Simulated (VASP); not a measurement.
**Potential calculation, with input and output: InGaAsP (part 2 of 2)**

The same run, continued: InGaAsP (interface cell, 8 atoms in the cell); Kohn-Sham DFT of a periodic cell, LDA, VASP PAW LDA potentials, recommended, no spin polarisation (VASP 6.6.1); cutoff 220 eV, 3×2×2 k-mesh, Gaussian smearing of 0.05 eV. 

Geometry of the input (Å; fractional positions):
```
4.1204  0.0000  -0.0000
0.0000  5.8271  0.0000
0.0000  0.0000  8.2426
Ga 0.0000  0.0000  0.0000
Ga 0.5000  0.5000  0.2427
As 0.0000  0.2500  0.2427
As 0.5000  0.7500  -0.0000
In 0.0000  0.0000  0.4855
In 0.5000  0.5000  0.7427
P  0.0000  0.2500  0.7427
P  0.5000  0.7500  0.4855
```

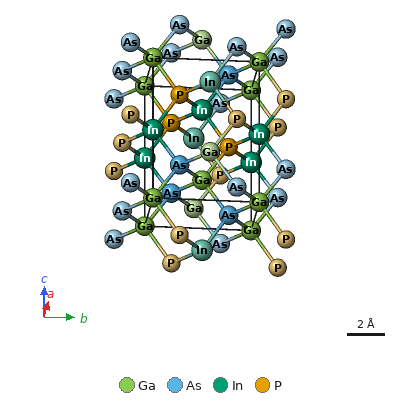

**Figure 1.** The input geometry (ball-and-stick view of the cell of the calculation, seen at an oblique angle; neighbours outside the cell are drawn fainter). An atom can appear more than once, as a periodic image.

Parts of OUTCAR, continued
```
 k-point     2 :       0.3333    0.0000    0.0000
  band No.  band energies     occupation
      1     -10.9971      2.00000
      2     -10.9765      2.00000
      3     -10.9408      2.00000
      4     -10.9300      2.00000
      5     -10.9282      2.00000
      6     -10.9130      2.00000
      7     -10.8940      2.00000
      8     -10.8913      2.00000
      9     -10.8782      2.00000
     10     -10.8754      2.00000
     11     -10.2977      2.00000
     12     -10.2858      2.00000
     13     -10.2243      2.00000
     14     -10.1513      2.00000
     15     -10.1160      2.00000
     16     -10.0885      2.00000
     17     -10.0687      2.00000
     18     -10.0625      2.00000
     19     -10.0075      2.00000
     20      -9.9999      2.00000
     21      -7.1465      2.00000
     22      -6.1140      2.00000
     23      -5.6181      2.00000
     24      -5.2609      2.00000
     25      -2.0192      2.00000
     26      -1.7561      2.00000
     27      -1.5146      2.00000
     28       0.3419      2.00000
     29       0.5466      2.00000
     30       1.5428      2.00000
     31       1.5492      2.00000
     32       1.7215      2.00000
     33       1.7305      2.00000
     34       2.2795      2.00000
     35       2.3832      2.00000
     36       3.6575      2.00000
     37       6.0050      0.00000
     38       6.1272      0.00000
     39       6.3557      0.00000
     40       6.4375      0.00000
     41       6.5945      0.00000
     42       6.7763      0.00000
     43       8.4060      0.00000

 k-point     3 :       0.0000    0.5000    0.0000
  band No.  band energies     occupation
      1     -10.9748      2.00000
      2     -10.9703      2.00000
      3     -10.9318      2.00000
      4     -10.9297      2.00000
      5     -10.9178      2.00000
      6     -10.9153      2.00000
      7     -10.8942      2.00000
      8     -10.8827      2.00000
      9     -10.8795      2.00000
     10     -10.8661      2.00000
     11     -10.3319      2.00000
     12     -10.2550      2.00000
     13     -10.1863      2.00000
     14     -10.1604      2.00000
     15     -10.1487      2.00000
     16     -10.1101      2.00000
     17     -10.0758      2.00000
     18     -10.0393      2.00000
     19     -10.0213      2.00000
     20      -9.9865      2.00000
     21      -7.1099      2.00000
     22      -7.0492      2.00000
     23      -6.0385      2.00000
     24      -5.9564      2.00000
     25      -1.9954      2.00000
     26      -1.9918      2.00000
     27       0.3268      2.00000
     28       0.3503      2.00000
     29       2.6040      2.00000
     30       2.6120      2.00000
     31       2.6290      2.00000
     32       2.6307      2.00000
     33       3.1059      2.00000
     34       3.1060      2.00000
     35       3.1151      2.00000
     36       3.1193      2.00000
     37       4.9792      0.00000
     38       5.0504      0.00000
     39       6.2688      0.00000
     40       6.3255      0.00000
     41       7.0459      0.00000
     42       7.0814      0.00000
     43       8.7231      0.00000

 k-point     4 :       0.3333    0.5000    0.0000
  band No.  band energies     occupation
      1     -10.9915      2.00000
      2     -10.9866      2.00000
      3     -10.9394      2.00000
      4     -10.9310      2.00000
      5     -10.9256      2.00000
      6     -10.9116      2.00000
      7     -10.9019      2.00000
      8     -10.8909      2.00000
      9     -10.8893      2.00000
     10     -10.8775      2.00000
     11     -10.3039      2.00000
     12     -10.2686      2.00000
     13     -10.2280      2.00000
     14     -10.1556      2.00000
     15     -10.1339      2.00000
     16     -10.1000      2.00000
     17     -10.0612      2.00000
     18     -10.0571      2.00000
     19     -10.0077      2.00000
     20     -10.0047      2.00000
     21      -6.6143      2.00000
     22      -6.5449      2.00000
     23      -5.4997      2.00000
     24      -5.4077      2.00000
     25      -1.9479      2.00000
     26      -1.9206      2.00000
     27      -1.3340      2.00000
     28      -1.2891      2.00000
     29       0.8397      2.00000
     30       0.8490      2.00000
     31       1.9157      2.00000
     32       1.9316      2.00000
     33       2.7466      2.00000
     34       2.7493      2.00000
     35       2.9711      2.00000
     36       2.9797      2.00000
     37       5.6893      0.00000
     38       5.7281      0.00000
     39       7.4575      0.00000
     40       7.5478      0.00000
     41       8.2143      0.00000
     42       8.2806      0.00000
     43       8.4940      0.00000

 k-point     5 :       0.0000    0.0000    0.5000
  band No.  band energies     occupation
      1     -10.9942      2.00000
      2     -10.9624      2.00000
      3     -10.9441      2.00000
      4     -10.9346      2.00000
      5     -10.9282      2.00000
      6     -10.9236      2.00000
      7     -10.8993      2.00000
      8     -10.8913      2.00000
      9     -10.8758      2.00000
     10     -10.8739      2.00000
     11     -10.3199      2.00000
     12     -10.2753      2.00000
     13     -10.2005      2.00000
     14     -10.1692      2.00000
     15     -10.1142      2.00000
     16     -10.1000      2.00000
     17     -10.0836      2.00000
     18     -10.0477      2.00000
     19     -10.0206      2.00000
     20      -9.9901      2.00000
     21      -7.6301      2.00000
     22      -7.1580      2.00000
     23      -5.7429      2.00000
     24      -5.1899      2.00000
     25      -2.2160      2.00000
     26      -1.7403      2.00000
     27       0.5935      2.00000
     28       0.7110      2.00000
     29       1.1462      2.00000
     30       1.3014      2.00000
     31       2.0126      2.00000
     32       2.1857      2.00000
     33       2.8985      2.00000
     34       2.9639      2.00000
     35       3.8523      2.00000
     36       3.8962      2.00000
     37       5.7892      0.00000
     38       5.9200      0.00000
     39       6.3563      0.00000
     40       6.4633      0.00000
     41       7.8561      0.00000
     42       8.1224      0.00000
     43       8.1745      0.00000

 k-point     6 :       0.3333    0.0000    0.5000
  band No.  band energies     occupation
      1     -10.9962      2.00000
      2     -10.9738      2.00000
      3     -10.9377      2.00000
      4     -10.9255      2.00000
      5     -10.9241      2.00000
      6     -10.9136      2.00000
      7     -10.8917      2.00000
      8     -10.8885      2.00000
      9     -10.8747      2.00000
     10     -10.8738      2.00000
     11     -10.2983      2.00000
     12     -10.2855      2.00000
     13     -10.2250      2.00000
     14     -10.1478      2.00000
     15     -10.1161      2.00000
     16     -10.0881      2.00000
     17     -10.0679      2.00000
     18     -10.0612      2.00000
     19     -10.0071      2.00000
     20      -9.9998      2.00000
     21      -6.9537      2.00000
     22      -6.4629      2.00000
     23      -5.6841      2.00000
     24      -5.0993      2.00000
     25      -2.1321      2.00000
     26      -1.7722      2.00000
     27      -0.4234      2.00000
     28      -0.1205      2.00000
     29       0.8271      2.00000
     30       1.0173      2.00000
     31       1.2746      2.00000
     32       1.3488      2.00000
     33       2.1855      2.00000
     34       2.3246      2.00000
     35       2.3991      2.00000
     36       2.4166      2.00000
     37       5.9576      0.00000
     38       6.2386      0.00000
     39       6.9509      0.00000
     40       7.0626      0.00000
     41       7.7734      0.00000
     42       7.9968      0.00000
     43       8.0904      0.00000

 k-point     7 :       0.0000    0.5000    0.5000
  band No.  band energies     occupation
      1     -10.9739      2.00000
      2     -10.9678      2.00000
      3     -10.9397      2.00000
      4     -10.9353      2.00000
      5     -10.9236      2.00000
      6     -10.9215      2.00000
      7     -10.9013      2.00000
      8     -10.8909      2.00000
      9     -10.8894      2.00000
     10     -10.8780      2.00000
     11     -10.3320      2.00000
     12     -10.2534      2.00000
     13     -10.1901      2.00000
     14     -10.1620      2.00000
     15     -10.1527      2.00000
     16     -10.1123      2.00000
     17     -10.0781      2.00000
     18     -10.0419      2.00000
     19     -10.0234      2.00000
     20      -9.9897      2.00000
     21      -7.0013      2.00000
     22      -6.9103      2.00000
     23      -6.2829      2.00000
     24      -6.1721      2.00000
     25      -1.0633      2.00000
     26      -1.0155      2.00000
     27      -0.6587      2.00000
     28      -0.5892      2.00000
     29       2.3562      2.00000
     30       2.4608      2.00000
     31       2.6266      2.00000
     32       2.7440      2.00000
     33       2.7540      2.00000
     34       2.8132      2.00000
     35       2.8864      2.00000
     36       2.9419      2.00000
     37       5.8874      0.00000
     38       5.9537      0.00000
     39       6.4753      0.00000
     40       6.5272      0.00000
     41       7.9159      0.00000
     42       8.0589      0.00000
     43       8.3261      0.00000

 k-point     8 :       0.3333    0.5000    0.5000
  band No.  band energies     occupation
      1     -10.9923      2.00000
      2     -10.9879      2.00000
      3     -10.9436      2.00000
      4     -10.9329      2.00000
      5     -10.9303      2.00000
      6     -10.9162      2.00000
      7     -10.9061      2.00000
      8     -10.8932      2.00000
      9     -10.8903      2.00000
     10     -10.8770      2.00000
     11     -10.3056      2.00000
     12     -10.2713      2.00000
     13     -10.2255      2.00000
     14     -10.1571      2.00000
     15     -10.1355      2.00000
     16     -10.1015      2.00000
     17     -10.0623      2.00000
     18     -10.0577      2.00000
     19     -10.0078      2.00000
     20     -10.0055      2.00000
     21      -6.5286      2.00000
     22      -6.4345      2.00000
     23      -5.7108      2.00000
     24      -5.5959      2.00000
     25      -1.6731      2.00000
     26      -1.6162      2.00000
     27      -1.1951      2.00000
     28      -1.1119      2.00000
     29       0.9622      2.00000
     30       1.0101      2.00000
     31       1.0600      2.00000
     32       1.1131      2.00000
     33       2.7076      2.00000
     34       2.7788      2.00000
     35       2.8351      2.00000
     36       2.8924      2.00000
     37       6.4863      0.00000
     38       6.5315      0.00000
     39       6.9862      0.00000
     40       7.0308      0.00000
     41       8.7280      0.00000
     42       8.8231      0.00000
     43       8.8986      0.00000

------------------------ aborting loop because EDIFF is reached ----------------------------------------

  FORCE on cell =-STRESS in cart. coord.  units (eV):
  Direction    XX          YY          ZZ          XY          YZ          ZX
  --------------------------------------------------------------------------------------
  -------------------------------------------------------------------------------------
  Total      -12.6045438    -14.7813766    -12.8010331      0.0000000     -0.6136427      0.0000000
  in kB     -102.0440737   -119.6673132   -103.6348151      0.0000000     -4.9679385      0.0000000
  external PRESSURE =    -108.4487340 kB  Pullay stress =       0.0000000 kB

 VOLUME and BASIS-vectors are now :
 -----------------------------------------------------------------------------
  energy-cutoff  :      220.00
  volume of cell :      197.90
      direct lattice vectors                 reciprocal lattice vectors
     4.120358901  0.000000000  0.000000000     0.242697305  0.000000000  0.000000000
     0.000000000  5.827067440  0.000000000     0.000000000  0.171612910  0.000000000
     0.000000000  0.000000000  8.242611563     0.000000000  0.000000000  0.121320772

 POSITION                                       TOTAL-FORCE (eV/Angst)
 -----------------------------------------------------------------------------------
      0.00000      0.00000      0.00000         0.000000      0.227692     -0.609582
      2.06018      2.91353      2.00085         0.000000      0.171466      0.384928
      0.00000      1.45677      2.00085         0.000000      1.092002     -1.141928
      2.06018      4.37030      0.00000         0.000000      0.628790      0.368822
      0.00000      0.00000      4.00170         0.000000     -0.468956      1.047319
      2.06018      2.91353      6.12216         0.000000     -0.072329     -0.413360
      0.00000      1.45677      6.12216         0.000000     -0.836990      0.704098
      2.06018      4.37030      4.00170         0.000000     -0.741674     -0.340297
 -----------------------------------------------------------------------------------
    total drift:                               -0.000000     -0.000094      0.000567

  FREE ENERGIE OF THE ION-ELECTRON SYSTEM (eV)
  ---------------------------------------------------
  free  energy   TOTEN  =       -37.3797130327 eV

  energy  without entropy=      -37.3780257880  energy(sigma->0) =      -37.37886941
```

CONTCAR
```
InGaAsP
   1.00000000000000
     4.1203589013000004    0.0000000000000000    0.0000000000000000
     0.0000000000000000    5.8270674400000004    0.0000000000000000
     0.0000000000000000    0.0000000000000000    8.2426115626000005
  Ga              As              In              P
     2     2     2     2
Direct
     0.0000000000000000    0.0000000000000000    0.0000000000000000
     0.5000000000000000    0.5000000000000000    0.2427446324999991
     0.0000000000000000    0.2500000000000000    0.2427446324999991
     0.5000000000000000    0.7500000000000000    0.0000000000000000
     0.0000000000000000    0.0000000000000000    0.4854892648999964
     0.5000000000000000    0.5000000000000000    0.7427446324999991
     0.0000000000000000    0.2500000000000000    0.7427446324999991
     0.5000000000000000    0.7500000000000000    0.4854892648999964

  0.00000000E+00  0.00000000E+00  0.00000000E+00
  0.00000000E+00  0.00000000E+00  0.00000000E+00
  0.00000000E+00  0.00000000E+00  0.00000000E+00
  0.00000000E+00  0.00000000E+00  0.00000000E+00
  0.00000000E+00  0.00000000E+00  0.00000000E+00
  0.00000000E+00  0.00000000E+00  0.00000000E+00
  0.00000000E+00  0.00000000E+00  0.00000000E+00
  0.00000000E+00  0.00000000E+00  0.00000000E+00
```

Summary

```tsv
quantity	value
outcome	converged
electrons treated	72
free energy	−37.3797 eV
gap on the k-point mesh	0.12 eV
largest force (length of the vector)	1.580 eV/Å
hardware	2 threads of Intel Xeon (Sapphire Rapids), 176 GiB of memory available, shared host
wall time	8.8 s (CPU time 16 s)
peak memory	0.13 GiB
```

The mesh needn't hold the band edges, so the true gap of this method can differ. The k-point mesh may be coarse for a cell of this size, so the results may not be converged.

A second look at the settings:

A setting needs another look in the VASP run above. ENCUT = 220 eV lies below the default cutoff (ENMAX) of the Ga_d potential. An incomplete basis shows most in the stress, where it acts as a false pressure (Pulay stress), and so also in a relaxed cell. The usual choice for stresses is about 1.3 times the largest ENMAX.

The run was repeated with this line in the INCAR, all else as before:

```
ENCUT = 380
```

|  | first run | second run |
| --- | --- | --- |
| pressure (GPa) | -10.84 | -3.08 |
| gap on the k mesh (eV) | 0.12 | 0.13 |
| largest force on an atom (eV/Å) | 1.580 | 1.574 |

With the change the pressure rises by 7.76 GPa. As far as this setting goes, the second run's values are the better ones. The other settings and the input cell are as before, and weren't tested.

Both runs used VASP 6.6.1, the later one in a build with local bug fixes that don't change this comparison. The second took 22 s on one core of an Intel Xeon 6975P-C, on a shared host.

The run was launched with:

```sh
cat potpaw_LDA.64/Ga_d/POTCAR potpaw_LDA.64/As/POTCAR potpaw_LDA.64/In_d/POTCAR potpaw_LDA.64/P/POTCAR > POTCAR
mpirun -np 2 vasp_std > vasp.out
```
